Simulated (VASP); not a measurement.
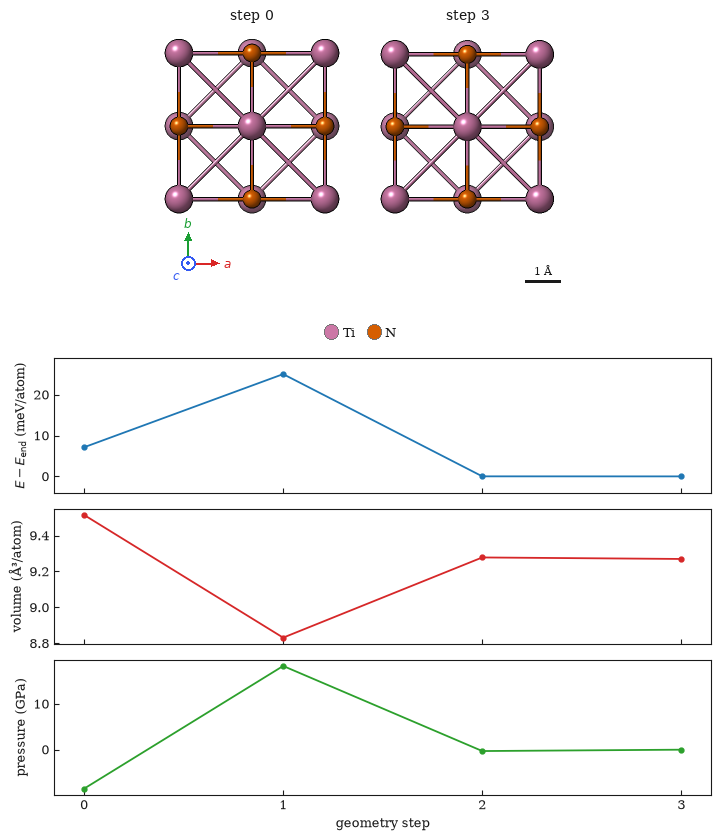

First and last geometry of a relaxation of crystalline TiN (set up in Fm-3m), with the history of the run. Style: ball-and-stick. Shown: the conventional cell (4 times the calculation's cell), along the c axis. Lengths and directions refer to the drawn axes.

The run lets cell and atoms move.

All numbers below come from Kohn-Sham DFT of a periodic cell, PBE, VASP PAW PBE potentials, recommended (VASP 6.6.1).

Input file:
```
SYSTEM = TiN
PREC = Accurate ; ENCUT = 350
EDIFF = 1E-7 ; ISMEAR = 0
SIGMA = 0.02 ; LREAL = .False.
LASPH = .True. ; NELM = 80
ALGO = Fast ; ISIF = 3
LWAVE = .False. ; LCHARG = .False.
GGA = PE ; IBRION = 2
NSW = 80 ; EDIFFG = -0.002
```

Command:
```bash
cat potpaw_PBE.64/Ti_sv/POTCAR potpaw_PBE.64/N/POTCAR > POTCAR
mpirun -np 1 vasp_std > vasp.out
```

Did the run converge, and what did it change?

It converged. Over 3 geometry steps the energy falls by 7.1 meV per atom. All forces vanish by symmetry, so only the cell relaxes. The pressure goes from −8.56 to −0.03 GPa. No atom moves by more than 0.005 Å relative to the cell. Cell: a = b = c 4.238 → 4.201 Å (−0.9 %). Volume −2.6 %. Some distances before and after: Ti–Ti 2.997 → 2.971 Å, N–Ti 2.119 → 2.101 Å. The space group stays Fm-3m (No. 225). At step 1 the optimiser overshot: the energy rose above the start, and later steps came back.

The PBE cell relaxation behind this (2 atoms in its input) needed 1.8 min of wall time on one MPI rank of Intel Xeon Platinum 8259CL (Skylake/Cascade Lake). The host was shared with other jobs.

Refining the calculation:

A setting needs another look in the VASP run above. ENCUT = 350 eV lies below the default cutoff (ENMAX) of the N potential. An incomplete basis shows most in the stress, where it acts as a false pressure (Pulay stress), and so also in a relaxed cell. The usual choice for stresses is about 1.3 times the largest ENMAX.

The run was repeated with this line in the INCAR, and nothing else changed:

```
ENCUT = 520
```

|  | first run | second run |
| --- | --- | --- |
| relaxed volume per atom (Å³) | 9.27 | 9.59 |
| relaxed length of the first cell vector (Å) | 2.971 | 3.005 |

With the change the relaxed volume per atom grows by 0.32 Å³ (3.5 %). As far as this setting goes, the second run's values are the better ones. The other settings and the input cell are as before, and weren't tested. The table's cell vectors are those of the input file, which needn't be the axes named or drawn above.

Both runs used VASP 6.6.1, the later one in a build with local bug fixes that don't change this comparison. The second took 81 s on one core of an Intel Xeon 6975P-C, on a shared host.
